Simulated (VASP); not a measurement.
# The defect Pt_Cd in Na2CdCl4 (Pbam), part 5 of 5

How easily does the defect Pt_Cd form in Na2CdCl4 (Pbam)? The host is relaxed first, then a supercell is run with and without the defect. The start is a computed cell from the Materials Project.

VASP 6.6.1, plane waves and PAW; the level of theory is named at each step.

So far. Step 6 (Reference Pt): The run ended after 3 ionic steps, 0.000 eV below its first step, once forces and stress met EDIFFG = -0.02. Step 6 (Reference Pt): Energy at zero smearing: -6.97077 eV.

## 8. Going on with the relaxation (continued)

Level of this step: PBEsol; plane waves and PAW (Na, Cd, Cl, Pt) (VASP).

Parts of OUTCAR (step 8):

```text
   NELECT =     250.0000    total number of electrons

 E-fermi :   1.6677

 k-point     1 :       0.0000    0.0000    0.0000
  band No.  band energies     occupation
    ...
    121       0.1010      2.00000
    122       0.7588      2.00000
    123       0.9596      2.00000
    124       1.0736      2.00000
    125       1.3733      2.00000
    126       3.3882      0.00000
    127       3.8567      0.00000
    128       4.8862      0.00000
    129       4.9199      0.00000
    130       5.0126      0.00000
    ...

  Total        0.1752840     -2.5956263      1.1363360      1.1802722      0.6933564      0.4816462
  in kB        0.2923396     -4.3289994      1.8951872      1.9684643      1.1563836      0.8032920
  external PRESSURE =      -0.7138242 kB  Pullay stress =       0.0000000 kB

 POSITION                                       TOTAL-FORCE (eV/Angst)
 -----------------------------------------------------------------------------------
      0.62770      8.01414      1.92483        -0.005757     -0.000343     -0.005109
      6.30941      3.82041      1.98190         0.006565      0.002156      0.002852
      2.83992      2.14172      1.93912        -0.000457     -0.002079      0.004147
      4.09508      9.68577      1.96960         0.000713      0.002084     -0.003749
      0.62759      8.05587      5.83827        -0.004267     -0.000260     -0.002265
      6.22501      3.64450      5.78756         0.005915     -0.001956     -0.003139
      2.77018      2.20737      5.83279        -0.003148     -0.009723     -0.005992
      4.09121      9.65232      5.83949        -0.000865     -0.013796      0.001452
      0.71131      8.18675      9.81411        -0.004783      0.002063      0.003714
      6.30601      3.77117      9.76524         0.002015      0.000164      0.002735
      2.84483      2.18468      9.76553        -0.000211      0.010832      0.001382
      4.17046      9.62757      9.76975        -0.000272      0.008892      0.008375
      3.71938      5.96132      0.02138         0.001440      0.003090     -0.005760
      6.92825      0.04402      0.01414         0.006440     -0.005352      0.003409
      3.21520      5.87253      3.87443         0.007960      0.003651      0.002406
      0.00629     11.78691      3.89876        -0.003131      0.003903     -0.005876
      0.00122     11.83613      7.80568         0.000326     -0.000055      0.006875
      5.17988      6.43308      2.18335        -0.015851     -0.000137      0.009808
      1.75458      5.40514      1.71739         0.011550     -0.002770     -0.009805
      0.86905      2.43785     11.66515        -0.002628     -0.003900     -0.007992
      6.09921      9.47179      0.04479         0.004649      0.000450     -0.002741
      4.35101      3.42523      0.03750         0.008704      0.015181      0.001150
      2.69262      8.35082     11.68634         0.011101     -0.016372      0.001781
      1.73285     11.32444      1.93534        -0.001213      0.002367      0.001658
[...]
-----------------------------------------------------------------------------------
    total drift:                               -0.010309     -0.010057     -0.040404

  FREE ENERGIE OF THE ION-ELECTRON SYSTEM (eV)
  ---------------------------------------------------
  free  energy   TOTEN  =      -138.0748722242 eV

  energy  without entropy=     -138.0748722242  energy(sigma->0) =     -138.07487222

[... 6 parts as in an earlier step ...]

[... 5 further parts left out ...]
```

Step by step:

```csv
step,energy less that of the first step (eV),largest force (eV/Å)
1,0.0000,0.1018
2,-0.0006,0.0395
3,-0.0010,0.0705
4,-0.0015,0.0384
5,-0.0025,0.0508
6,-0.0023,0.1672
7,-0.0028,0.0729
8,-0.0032,0.0544
9,-0.0041,0.0564
10,-0.0042,0.0588
11,-0.0046,0.0199
```

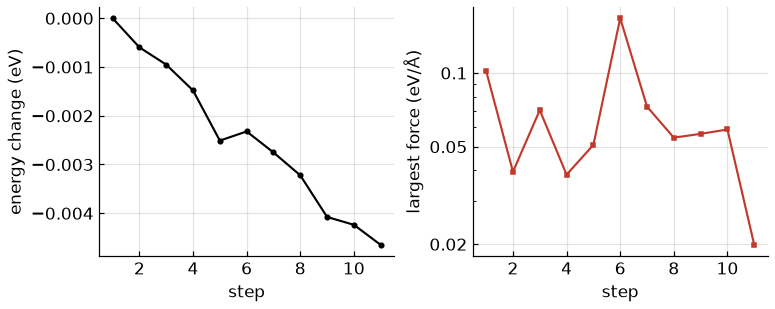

Energy and largest force along the relaxation.

The atoms that moved most (Å):

```csv
atom,dx,dy,dz,length
Na8,0.000,-0.022,0.002,0.022
Na6,-0.017,0.008,0.010,0.021
Na11,-0.001,0.019,-0.001,0.019
Na9,0.014,-0.006,-0.008,0.017
Cl27,-0.010,0.001,-0.013,0.016
Cl34,0.009,0.001,0.013,0.016
Cl40,0.002,-0.014,-0.007,0.016
Na1,-0.004,-0.014,0.001,0.014
```

Numbers from this step:

```
electronic steps    : 73
electrons           : 250
free energy (TOTEN) : -138.0749 eV
Fermi energy        : 1.668 eV
```

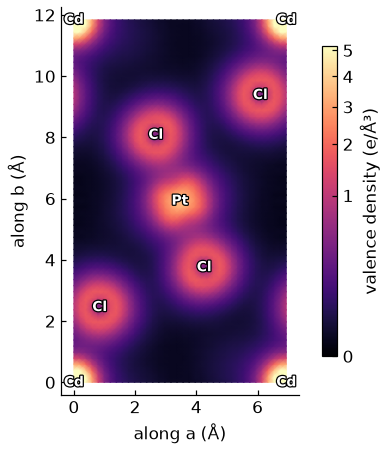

Valence density in the ab plane at fractional z = 0.667, through the centre, with atoms of Cd and Cl and Pt within 0.45 Å of it. It is the smooth field of the valence electrons, not physical close to the nuclei. The colour scale is stretched toward low values.

The run ended after 11 ionic steps, 0.005 eV below its first step, once the forces on the free atoms met EDIFFG = -0.03.

The 6 first neighbours (Cl) lie 2.63 Å from the site on average (2.58 to 2.65) in the perfect crystal and 2.66 Å on average after the relaxation (+1.1 %, spread from 2.29 to 3.38 Å).

## 9. Putting the energies together

This step: point defect, PBEsol; plane waves and PAW (VASP 6.6.1).

Derived from the runs above.

This step gave:

```yaml
formation_energy_of_the_neutral_defect: 2.626 eV
gap_of_the_host: 3.670 eV
```

Levels and occupations at the first k-point; a full level shows 1, which is two electrons in a run without spin and one in a spin channel. The single-particle levels (eV, zero at the valence-band top of the host):

```csv
,conduction bottom,valence top
q = 0,3.67,0.00
```

```csv
,occupation,energy (eV)
q = 0,1,0.68
q = 0,1,0.88
q = 0,1,0.99
q = 0,1,1.29
```

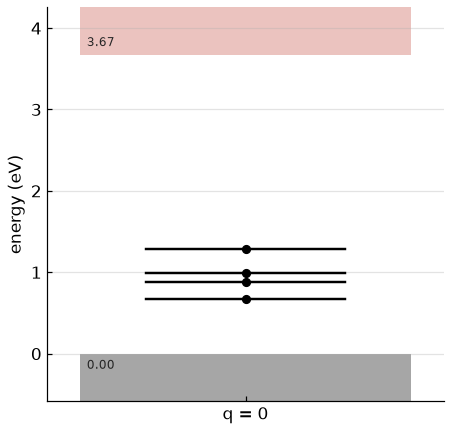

Single-particle levels. Shaded: valence and conduction bands. Filled marks are occupied levels, open marks empty ones.

The formation energy is the energy of the relaxed defect cell less that of the perfect cell, with each removed atom booked to its reference and each added atom taken from it.

References, in eV an atom: Cd -1.211 (crystal P6_3/mmc) and Pt -6.971 (crystal Fm-3m). They were run at the supercell's cutoff and functional, without U, and count both elements from their own phases.

By charge state:

```csv
charge,"formation energy, Fermi level at the valence-band top (eV)",of which image charge (eV),shift of the far core potentials (eV),moment (μB),largest move from the displaced start (Å)
0,2.626,0.000,0.103,no spin,0.74
```

The potential shift aligns the single-particle levels and is not added to the energies; levels within 0.4 eV of an edge, or in cells whose shift exceeds 0.2 eV, are left out, since at this cell size they may be band states; some may be the defect's own.

## 10. What came out

```yaml
formation_energy_at_charge_0: 2.626 eV
gap_of_the_host: 3.67 eV
```

**Reading.** The defect Pt_Cd costs 2.63 eV with the Fermi level at the valence-band top, with every exchanged atom at the energy of its element. The 6 first neighbours (Cl) lie 2.63 Å from the site on average (2.58 to 2.65) in the perfect crystal and 2.66 Å on average after the relaxation (+1.1 %, spread from 2.29 to 3.38 Å). The supercell of 42 atoms is small, so interactions between images remain.

Wall times in the study that this comes from, which may hold more runs than are used here (VASP, PBEsol), all on 4 MPI ranks of AMD EPYC 7R43 (Zen 3), shared host:

| run | formula | atoms | k-mesh | cutoff | wall time |
| --- | --- | --- | --- | --- | --- |
| cell relaxation | Na2CdCl4 | 14 | 2×2×4 | 360 eV | 3.8 min |
| SCF | Na2CdCl4 | 42 | 2×1×1 | 300 eV | 1.7 min |
| cell relaxation | Cd | 2 | 10×10×5 | 300 eV | 27 s |
| cell relaxation | Pt | 1 | 12×12×12 | 300 eV | 7.4 s |
| relaxation of atoms | Na12Cd5PtCl24 | 42 | 2×1×1 | 300 eV | 5.4 min |

Unfinished runs aren't counted, among them the first leg of a relaxation that had to be continued: 44 min for Na12Cd5PtCl24.

[Lines on the potential files, build, host, timing and source positions are cut from VASP's logs without a mark.]

[Logs are printed without paths, hosts, clocks, repeated set-up lines and the standing remarks that a program may print on its own settings, such as how far it seeks lower states.]

[Hosts, paths, dates, database ids (printed as entryN), source tags and the programs' standing remarks are cut or masked in the printed files.]

[Runs that stopped without an error message from VASP are left out.]

[In band tables of VASP the shares of atoms and orbitals are scaled to a sum of 1 inside the atoms' spheres.]
